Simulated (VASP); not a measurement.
## Ti: geometry relaxation (part 4 of 5)

Ti (P6₃/mmc, 2 atoms in the cell); Kohn-Sham DFT of a periodic cell, PBE, VASP PAW PBE potentials, recommended, no spin polarisation (VASP 6.6.1); cutoff 200 eV, 18×18×10 k-mesh, Gaussian smearing of 0.1 eV. The structure derives from an entry of the Crystallography Open Database.

Geometry of the input (Å; fractional positions):
```
2.8028  -0.0000  0.0000
-1.4014  2.4273  0.0000
-0.0000  0.0000  4.4288
Ti 0.3333  0.6667  0.2500
Ti 0.6667  0.3333  0.7500
```

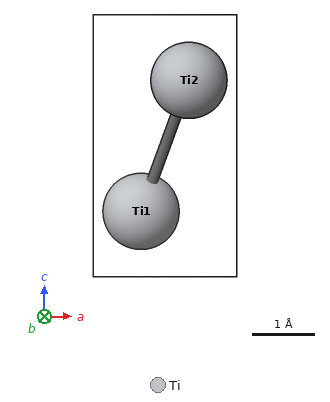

Fig. 1: The geometry at step 4, counting from 0 (ball-and-stick view of the cell of the calculation, along the b axis; atoms are numbered from 1 in the order of the input).

**Parts of OUTCAR, continued**
```
 k-point    24 :       0.3889    0.1111    0.0000
  band No.  band energies     occupation
      1     -46.7563      2.00000
      2     -46.7007      2.00000
      3     -23.4428      2.00000
      4     -23.2559      2.00000
      5     -23.2494      2.00000
      6     -23.0090      2.00000
      7     -22.8903      2.00000
      8     -22.7581      2.00000
      9       7.5296      2.00000
     10       7.7790      2.00000
     11       7.8280      2.00000
     12       9.2416      2.00000
     13      10.3466      0.00000
     14      10.6884      0.00000
     15      11.3480      0.00000
     16      13.6328      0.00000

 [... further k-points ...]

------------------------ aborting loop because EDIFF is reached ----------------------------------------

  FORCE on cell =-STRESS in cart. coord.  units (eV):
  Direction    XX          YY          ZZ          XY          YZ          ZX
  --------------------------------------------------------------------------------------
  -------------------------------------------------------------------------------------
  Total       -6.6896130     -6.6896130     -6.7988578      0.0000000      0.0000000      0.0000000
  in kB     -355.7126044   -355.7126041   -361.5215751      0.0000000      0.0000000      0.0000000
  external PRESSURE =    -357.6489278 kB  Pullay stress =       0.0000000 kB

 VOLUME and BASIS-vectors are now :
 -----------------------------------------------------------------------------
  energy-cutoff  :      200.00
  volume of cell :       30.13
      direct lattice vectors                 reciprocal lattice vectors
     2.802849844  0.000000000  0.000000000     0.356779726  0.205986871  0.000000000
    -1.401424922  2.427339167  0.000000000     0.000000000  0.411973742  0.000000000
     0.000000000  0.000000000  4.428758769     0.000000000  0.000000000  0.225796900

 POSITION                                       TOTAL-FORCE (eV/Angst)
 -----------------------------------------------------------------------------------
     -0.00000      1.61823      1.10719        -0.000000      0.000000      0.000000
      1.40142      0.80911      3.32157         0.000000      0.000000      0.000000
 -----------------------------------------------------------------------------------
    total drift:                               -0.000008      0.000005     -0.000000

  FREE ENERGIE OF THE ION-ELECTRON SYSTEM (eV)
  ---------------------------------------------------
  free  energy   TOTEN  =       -14.7801784755 eV

  energy  without entropy=      -14.7711899225  energy(sigma->0) =      -14.77568420

--------------------------------------- Ionic step        2  -------------------------------------------

 number of electron      24.0000015 magnetization

------------------------ aborting loop EDIFF was not reached (unconverged)  ----------------------------

  FORCE on cell =-STRESS in cart. coord.  units (eV):
  Direction    XX          YY          ZZ          XY          YZ          ZX
  --------------------------------------------------------------------------------------
  -------------------------------------------------------------------------------------
  Total       22.8020404     22.8020404     25.7071022     -0.0000000      0.0000000      0.0000000
  in kB     2062.1282062   2062.1282052   2324.8507396     -0.0000000      0.0000000      0.0000000
  external PRESSURE =    2149.7023837 kB  Pullay stress =       0.0000000 kB

 VOLUME and BASIS-vectors are now :
 -----------------------------------------------------------------------------
  energy-cutoff  :      200.00
  volume of cell :       17.72
      direct lattice vectors                 reciprocal lattice vectors
     2.350575428  0.000000000  0.000000000     0.425427743  0.245620822  0.000000000
    -1.175287714  2.035658033  0.000000000    -0.000000000  0.491241645  0.000000000
     0.000000000  0.000000000  3.702453522    -0.000000000 -0.000000000  0.270091169

 POSITION                                       TOTAL-FORCE (eV/Angst)
 -----------------------------------------------------------------------------------
     -0.00000      1.35711      0.92561        -0.000000      0.000000     -0.000000
      1.17529      0.67855      2.77684         0.000000     -0.000000      0.000000
 -----------------------------------------------------------------------------------
    total drift:                               -0.000008      0.000004     -0.000000

  FREE ENERGIE OF THE ION-ELECTRON SYSTEM (eV)
  ---------------------------------------------------
  free  energy   TOTEN  =        -9.5185819665 eV

  energy  without entropy=       -9.5095839447  energy(sigma->0) =       -9.51408296

--------------------------------------- Ionic step        3  -------------------------------------------

 number of electron      23.9999931 magnetization

------------------------ aborting loop EDIFF was not reached (unconverged)  ----------------------------

  FORCE on cell =-STRESS in cart. coord.  units (eV):
  Direction    XX          YY          ZZ          XY          YZ          ZX
  --------------------------------------------------------------------------------------
  -------------------------------------------------------------------------------------
  Total       -1.3466111     -1.3466111     -0.9207847      0.0000000     -0.0000000      0.0000000
  in kB      -77.4873968    -77.4873967    -52.9842702      0.0000000     -0.0000000      0.0000000
  external PRESSURE =     -69.3196879 kB  Pullay stress =       0.0000000 kB

 VOLUME and BASIS-vectors are now :
 -----------------------------------------------------------------------------
  energy-cutoff  :      200.00
  volume of cell :       27.84
      direct lattice vectors                 reciprocal lattice vectors
     2.730438101  0.000000000  0.000000000     0.366241593  0.211449682  0.000000000
    -1.365219050  2.364628758  0.000000000    -0.000000000  0.422899365  0.000000000
     0.000000000  0.000000000  4.312473108    -0.000000000 -0.000000000  0.231885504

 POSITION                                       TOTAL-FORCE (eV/Angst)
 -----------------------------------------------------------------------------------
     -0.00000      1.57642      1.07812        -0.000000      0.000000      0.000000
      1.36522      0.78821      3.23435         0.000000     -0.000000      0.000000
 -----------------------------------------------------------------------------------
    total drift:                               -0.000008      0.000005     -0.000000

  FREE ENERGIE OF THE ION-ELECTRON SYSTEM (eV)
  ---------------------------------------------------
  free  energy   TOTEN  =       -14.9857623116 eV

  energy  without entropy=      -14.9761710230  energy(sigma->0) =      -14.98096667

[... ionic steps 4 to 8 ...]

--------------------------------------- Ionic step        9  -------------------------------------------

 number of electron      23.9999928 magnetization

------------------------ aborting loop because EDIFF is reached ----------------------------------------

  FORCE on cell =-STRESS in cart. coord.  units (eV):
  Direction    XX          YY          ZZ          XY          YZ          ZX
  --------------------------------------------------------------------------------------
  -------------------------------------------------------------------------------------
  Total       -0.0556317     -0.0556317     -0.0641542      0.0000000      0.0000000     -0.0000000
  in kB       -3.2488615     -3.2488615     -3.7465686      0.0000000      0.0000000     -0.0000000
  external PRESSURE =      -3.4147638 kB  Pullay stress =       0.0000000 kB

 VOLUME and BASIS-vectors are now :
 -----------------------------------------------------------------------------
  energy-cutoff  :      200.00
  volume of cell :       27.43
      direct lattice vectors                 reciprocal lattice vectors
     2.716562108  0.000000000  0.000000000     0.368112327  0.212529751 -0.000000000
    -1.358281054  2.352611795  0.000000000    -0.000000000  0.425059503 -0.000000000
     0.000000000  0.000000000  4.292714921    -0.000000000 -0.000000000  0.232952809

 POSITION                                       TOTAL-FORCE (eV/Angst)
 -----------------------------------------------------------------------------------
     -0.00000      1.56841      1.07318         0.000000      0.000000      0.000000
      1.35828      0.78420      3.21954        -0.000000     -0.000000      0.000000
 -----------------------------------------------------------------------------------
    total drift:                               -0.000008      0.000005     -0.000000

  FREE ENERGIE OF THE ION-ELECTRON SYSTEM (eV)
  ---------------------------------------------------
  free  energy   TOTEN  =       -15.0929547264 eV

  energy  without entropy=      -15.0833125159  energy(sigma->0) =      -15.08813362

--------------------------------------- Ionic step       10  -------------------------------------------

 number of electron      23.9999928 magnetization

------------------------ aborting loop because EDIFF is reached ----------------------------------------

  FORCE on cell =-STRESS in cart. coord.  units (eV):
  Direction    XX          YY          ZZ          XY          YZ          ZX
  --------------------------------------------------------------------------------------
  -------------------------------------------------------------------------------------
  Total       -0.0077708     -0.0077708     -0.0121944      0.0000000     -0.0000000     -0.0000000
  in kB       -0.4541366     -0.4541366     -0.7126592      0.0000000     -0.0000000     -0.0000000
  external PRESSURE =      -0.5403108 kB  Pullay stress =       0.0000000 kB

 VOLUME and BASIS-vectors are now :
 -----------------------------------------------------------------------------
  energy-cutoff  :      200.00
  volume of cell :       27.41
      direct lattice vectors                 reciprocal lattice vectors
     2.715937683  0.000000000  0.000000000     0.368196961  0.212578614 -0.000000000
    -1.357968842  2.352071028  0.000000000    -0.000000000  0.425157229 -0.000000000
     0.000000000  0.000000000  4.291579457    -0.000000000 -0.000000000  0.233014444

 POSITION                                       TOTAL-FORCE (eV/Angst)
 -----------------------------------------------------------------------------------
     -0.00000      1.56805      1.07289         0.000000      0.000000      0.000000
      1.35797      0.78402      3.21868        -0.000000     -0.000000      0.000000
 -----------------------------------------------------------------------------------
    total drift:                               -0.000008      0.000005     -0.000000

  FREE ENERGIE OF THE ION-ELECTRON SYSTEM (eV)
  ---------------------------------------------------
  free  energy   TOTEN  =       -15.0929788347 eV

  energy  without entropy=      -15.0833354327  energy(sigma->0) =      -15.08815713

--------------------------------------- Ionic step       11  -------------------------------------------

 number of electron      23.9999928 magnetization

 Free energy of the ion-electron system (eV)
  ---------------------------------------------------
  ext. energy  EPLUGINS =         0.00000000
  ---------------------------------------------------
  free energy    TOTEN  =       -15.09297888 eV

  energy without entropy =      -15.08333527  energy(sigma->0) =      -15.08815708

 E-fermi :  11.1305     XC(G=0): -12.6690

 val. band max:       11.1240043979   @ k =   0.3889   0.2222   0.5000
 cond. band min:      11.1339561341   @ k =   0.1111   0.0000   0.4000
 fundamental gap:      0.0099517362
 Fermi energy:        11.1304741478

 k-point     1 :       0.0000    0.0000    0.0000
  band No.  band energies     occupation
      1     -45.5886      2.00000
      2     -45.2270      2.00000
      3     -22.5036      2.00000
      4     -21.2241      2.00000
      5     -21.2241      2.00000
      6     -21.0407      2.00000
      7     -21.0274      2.00000
      8     -21.0274      2.00000
      9       4.7096      2.00000
     10       7.9097      2.00000
     11      11.9954      0.00000
     12      11.9954      0.00000
     13      12.1905      0.00000
     14      12.6441      0.00000
     15      12.6441      0.00000
     16      12.9821      0.00000

 k-point     2 :       0.0556    0.0000    0.0000
  band No.  band energies     occupation
      1     -45.5733      2.00000
      2     -45.2222      2.00000
      3     -22.4893      2.00000
      4     -21.2527      2.00000
      5     -21.2336      2.00000
      6     -21.0573      2.00000
      7     -21.0448      2.00000
      8     -21.0305      2.00000
      9       4.8985      2.00000
     10       7.9994      2.00000
     11      11.7556      0.00000
     12      12.0818      0.00000
     13      12.4013      0.00000
     14      12.4955      0.00000
     15      12.5893      0.00000
     16      12.7290      0.00000

 k-point     3 :       0.1111    0.0000    0.0000
  band No.  band energies     occupation
      1     -45.5488      2.00000
      2     -45.2243      2.00000
      3     -22.4488      2.00000
      4     -21.3410      2.00000
      5     -21.2627      2.00000
      6     -21.1450      2.00000
      7     -21.0629      2.00000
      8     -21.0408      2.00000
      9       5.2246      2.00000
     10       8.1883      2.00000
     11      11.3612      0.00110
     12      11.7876      0.00000
     13      12.2763      0.00000
     14      12.4264      0.00000
     15      12.6977      0.00000
     16      12.8753      0.00000

 k-point     4 :       0.1667    0.0000    0.0000
  band No.  band energies     occupation
      1     -45.5100      2.00000
      2     -45.2064      2.00000
      3     -22.3824      2.00000
      4     -21.4729      2.00000
      5     -21.3031      2.00000
      6     -21.2740      2.00000
      7     -21.0923      2.00000
      8     -21.0575      2.00000
      9       5.7488      2.00000
     10       8.5377      2.00000
     11      10.9553      1.98676
     12      11.0386      1.80606
     13      12.2255      0.00000
     14      12.6280      0.00000
     15      12.6898      0.00000
     16      12.7999      0.00000

 k-point     5 :       0.2222    0.0000    0.0000
  band No.  band energies     occupation
      1     -45.4610      2.00000
      2     -45.1890      2.00000
      3     -22.2954      2.00000
      4     -21.6353      2.00000
      5     -21.4298      2.00000
      6     -21.3514      2.00000
      7     -21.1311      2.00000
      8     -21.0781      2.00000
      9       6.4194      2.00000
     10       8.8355      2.00000
     11      10.3409      2.00000
     12      10.6175      2.00000
     13      12.0499      0.00000
     14      12.4270      0.00000
     15      12.6061      0.00000
     16      13.2354      0.00000

 [... the levels of 18 k-points are left out ...]

 k-point    24 :       0.3889    0.1111    0.0000
  band No.  band energies     occupation
      1     -45.2867      2.00000
      2     -45.1841      2.00000
      3     -22.1605      2.00000
      4     -21.9048      2.00000
      5     -21.8692      2.00000
      6     -21.5699      2.00000
      7     -21.3956      2.00000
      8     -21.2362      2.00000
      9       8.4086      2.00000
     10       8.6395      2.00000
     11       8.7945      2.00000
     12      10.5252      2.00000
     13      11.4676      0.00000
     14      11.9572      0.00000
     15      12.6532      0.00000
     16      15.2028      0.00000

 [... further k-points ...]

------------------------ aborting loop because EDIFF is reached ----------------------------------------

  FORCE on cell =-STRESS in cart. coord.  units (eV):
  Direction    XX          YY          ZZ          XY          YZ          ZX
  --------------------------------------------------------------------------------------
  -------------------------------------------------------------------------------------
  Total        0.0007238      0.0007238     -0.0028313     -0.0000000      0.0000000      0.0000000
  in kB        0.0423049      0.0423049     -0.1654896     -0.0000000      0.0000000      0.0000000
  external PRESSURE =      -0.0269599 kB  Pullay stress =       0.0000000 kB

 VOLUME and BASIS-vectors are now :
 -----------------------------------------------------------------------------
  energy-cutoff  :      200.00
  volume of cell :       27.41
      direct lattice vectors                 reciprocal lattice vectors
     2.715818937  0.000000000  0.000000000     0.368213060  0.212587909 -0.000000000
    -1.357909468  2.351968191  0.000000000    -0.000000000  0.425175818 -0.000000000
     0.000000000  0.000000000  4.291363526    -0.000000000 -0.000000000  0.233026168

 POSITION                                       TOTAL-FORCE (eV/Angst)
 -----------------------------------------------------------------------------------
     -0.00000      1.56798      1.07284         0.000000      0.000000      0.000000
      1.35791      0.78399      3.21852        -0.000000     -0.000000      0.000000
 -----------------------------------------------------------------------------------
    total drift:                               -0.000008      0.000005     -0.000000

  FREE ENERGIE OF THE ION-ELECTRON SYSTEM (eV)
  ---------------------------------------------------
  free  energy   TOTEN  =       -15.0929788800 eV

  energy  without entropy=      -15.0833352721  energy(sigma->0) =      -15.08815708

 reached required accuracy - stopping structural energy minimisation
```

**CONTCAR**
```
Ti
   1.00000000000000
     2.7158189368193759    0.0000000000017855    0.0000000000000000
    -1.3579094684565887    2.3519681905196932    0.0000000000000000
     0.0000000000000000    0.0000000000000000    4.2913635263339343
  Ti
     2
Direct
     0.3333333300000021    0.6666666699999979    0.2500000000000000
     0.6666666699999979    0.3333333300000021    0.7500000000000000

  0.00000000E+00  0.00000000E+00  0.00000000E+00
  0.00000000E+00  0.00000000E+00  0.00000000E+00
```

**Trajectory as extended XYZ (Å, eV, eV/Å), 11 frames, from step=0 to step=10**
```
2
Lattice="2.8028 0.0000 0.0000 -1.4014 2.4273 0.0000 0.0000 0.0000 4.4288" Properties=species:S:1:pos:R:3:forces:R:3 step=0 energy=-14.78018
Ti    0.0000    1.6182    1.1072    0.0000   0.0000   0.0000
Ti    1.4014    0.8091    3.3216    0.0000   0.0000   0.0000
2
Lattice="2.3506 0.0000 0.0000 -1.1753 2.0357 0.0000 0.0000 0.0000 3.7025" Properties=species:S:1:pos:R:3:forces:R:3 step=1 energy=-9.51858
Ti    0.0000    1.3571    0.9256    0.0000   0.0000   0.0000
Ti    1.1753    0.6786    2.7768    0.0000   0.0000   0.0000
2
Lattice="2.7304 0.0000 0.0000 -1.3652 2.3646 0.0000 0.0000 0.0000 4.3125" Properties=species:S:1:pos:R:3:forces:R:3 step=2 energy=-14.98576
Ti    0.0000    1.5764    1.0781    0.0000   0.0000   0.0000
Ti    1.3652    0.7882    3.2344    0.0000   0.0000   0.0000
2
Lattice="2.7121 0.0000 0.0000 -1.3561 2.3488 0.0000 0.0000 0.0000 4.2831" Properties=species:S:1:pos:R:3:forces:R:3 step=3 energy=-15.07353
Ti    0.0000    1.5659    1.0708    0.0000   0.0000   0.0000
Ti    1.3561    0.7829    3.2123    0.0000   0.0000   0.0000
2
Lattice="2.7156 0.0000 0.0000 -1.3578 2.3518 0.0000 0.0000 0.0000 4.2887" Properties=species:S:1:pos:R:3:forces:R:3 step=4 energy=-15.09295
Ti    0.0000    1.5679    1.0722    0.0000   0.0000   0.0000
Ti    1.3578    0.7839    3.2165    0.0000   0.0000   0.0000
2
Lattice="2.7174 0.0000 0.0000 -1.3587 2.3533 0.0000 0.0000 0.0000 4.2915" Properties=species:S:1:pos:R:3:forces:R:3 step=5 energy=-15.09293
Ti    0.0000    1.5689    1.0729    0.0000   0.0000   0.0000
Ti    1.3587    0.7844    3.2186    0.0000   0.0000   0.0000
2
Lattice="2.7166 0.0000 0.0000 -1.3583 2.3527 0.0000 0.0000 0.0000 4.2935" Properties=species:S:1:pos:R:3:forces:R:3 step=6 energy=-15.09294
Ti    0.0000    1.5684    1.0734    0.0000   0.0000   0.0000
Ti    1.3583    0.7842    3.2202    0.0000   0.0000   0.0000
2
Lattice="2.7168 0.0000 0.0000 -1.3584 2.3528 0.0000 0.0000 0.0000 4.2931" Properties=species:S:1:pos:R:3:forces:R:3 step=7 energy=-15.09294
Ti    0.0000    1.5685    1.0733    0.0000   0.0000   0.0000
Ti    1.3584    0.7843    3.2198    0.0000   0.0000   0.0000
2
Lattice="2.7166 0.0000 0.0000 -1.3583 2.3526 0.0000 0.0000 0.0000 4.2927" Properties=species:S:1:pos:R:3:forces:R:3 step=8 energy=-15.09295
Ti    0.0000    1.5684    1.0732    0.0000   0.0000   0.0000
Ti    1.3583    0.7842    3.2195    0.0000   0.0000   0.0000
```

(Continued in part 5 of 5.)

The PBE cell relaxation behind this (2 atoms in its input) took 13 min of wall time on one MPI rank of Intel Xeon Platinum 8259CL (Skylake/Cascade Lake). Launch command: `mpirun -np 1 vasp_std > vasp.out`. The host was shared, so the time is rough.

A second look at the settings:

A setting needs another look in the VASP run above. ENCUT = 200 eV lies below the default cutoff (ENMAX) of the Ti_sv potential. An incomplete basis shows most in the stress, where it acts as a false pressure (Pulay stress), and so also in a relaxed cell. The usual choice for stresses is about 1.3 times the largest ENMAX.

The run was repeated with this line in the INCAR, all else as before:

```
ENCUT = 360
```

|  | first run | second run |
| --- | --- | --- |
| relaxed volume per atom (Å³) | 13.71 | 17.28 |
| relaxed length of the first cell vector (Å) | 2.716 | 2.932 |
| relaxed length of the third cell vector (Å) | 4.291 | 4.644 |

With the change the relaxed volume per atom grows by 3.57 Å³ (26 %). As far as this setting goes, the second run's values are the better ones. But the second run ends far from its input cell, whose plane waves it kept, so it should be relaxed again from there. The other settings and the input cell are as before, and weren't tested.

Both runs used VASP 6.6.1, the later one in a build with local bug fixes that don't change this comparison. The second took 12 min on one core of an Intel Xeon 6975P-C, on a shared host.
